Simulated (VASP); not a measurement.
Geometry relaxation of CoO (part 4 of 4)

The same run, continued: CoO (4 atoms in the cell); Kohn-Sham DFT of a periodic cell, LDA, VASP PAW LDA potentials, recommended, spin-polarised (VASP 6.6.1); cutoff 350 eV, 6×6×4 k-mesh, Gaussian smearing of 0.02 eV, collinear spins. The structure derives from an entry of the Crystallography Open Database.

Geometry of the input (Å; fractional positions):
```
0.0000  1.9819  -1.9819
0.0000  1.9819  1.9819
3.9670  -0.0000  0.0000
Co 0.0000  0.0000  0.0000
Co 0.5000  0.5000  0.5000
O  0.0000  0.0000  0.5000
O  0.5000  0.5000  0.0000
```

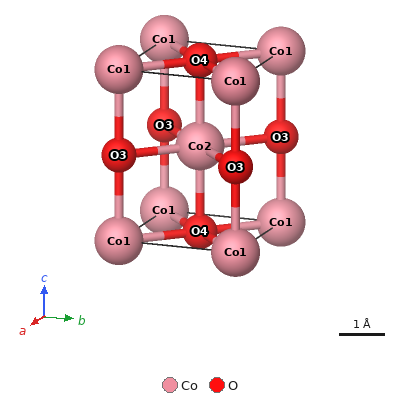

Figure 1. The structure as given in the input (ball-and-stick view of the cell of the calculation, seen slightly off an axis; atoms are numbered from 1 in the order of the input).

### Summary

| quantity | value |
| --- | --- |
| outcome | converged |
| space group (tolerance 0.01 Å) | Fm-3m (225) |
| electrons treated | 30 |
| free energy | −29.7289 eV |
| Fermi energy | 11.316 eV |
| gap on the k-point mesh | none (metallic) |
| net moment of the cell | 0.00 μB |
| pressure | 0.00 GPa |
| final volume | 30.19 Å³ |
| largest force (length of the vector) at the end | under 0.001 eV/Å |
| final cell | a = 2.773 Å, b = 2.773 Å, c = 3.926 Å, α = 90.00°, β = 90.00°, γ = 90.00° |
| hardware | 1 thread of Intel Xeon @ 2.50GHz (Skylake/Cascade Lake), 64 GiB of memory available, shared host |
| wall time | 2.8 min |
| peak memory | 0.14 GiB |

Checking the settings:

There is a fault in the input of the VASP run above. ENCUT = 350 eV lies below the default cutoff (ENMAX) of the O potential. An incomplete basis shows most in the stress, where it acts as a false pressure (Pulay stress), and so also in a relaxed cell. The usual choice for stresses is about 1.3 times the largest ENMAX.

The run was repeated with this line in the INCAR, all else as before:

```
ENCUT = 520
```

|  | first run | second run |
| --- | --- | --- |
| relaxed volume per atom (Å³) | 7.55 | 8.11 |
| relaxed length of the first cell vector (Å) | 2.773 | 2.839 |
| relaxed length of the third cell vector (Å) | 3.926 | 4.024 |

With the change the relaxed volume per atom grows by 0.56 Å³ (7.4 %). As far as this setting goes, the second run's values are the better ones. The other settings and the input cell are as before, and weren't tested.

Both runs used VASP 6.6.1, the later one in a build with local bug fixes that don't change this comparison. The second took 102 s on one core of an Intel Xeon 6975P-C, on a shared host.

The calculation was launched with:

```sh
cat potpaw_LDA.64/Co/POTCAR potpaw_LDA.64/O/POTCAR > POTCAR
mpirun -np 1 vasp_std > vasp.out
```
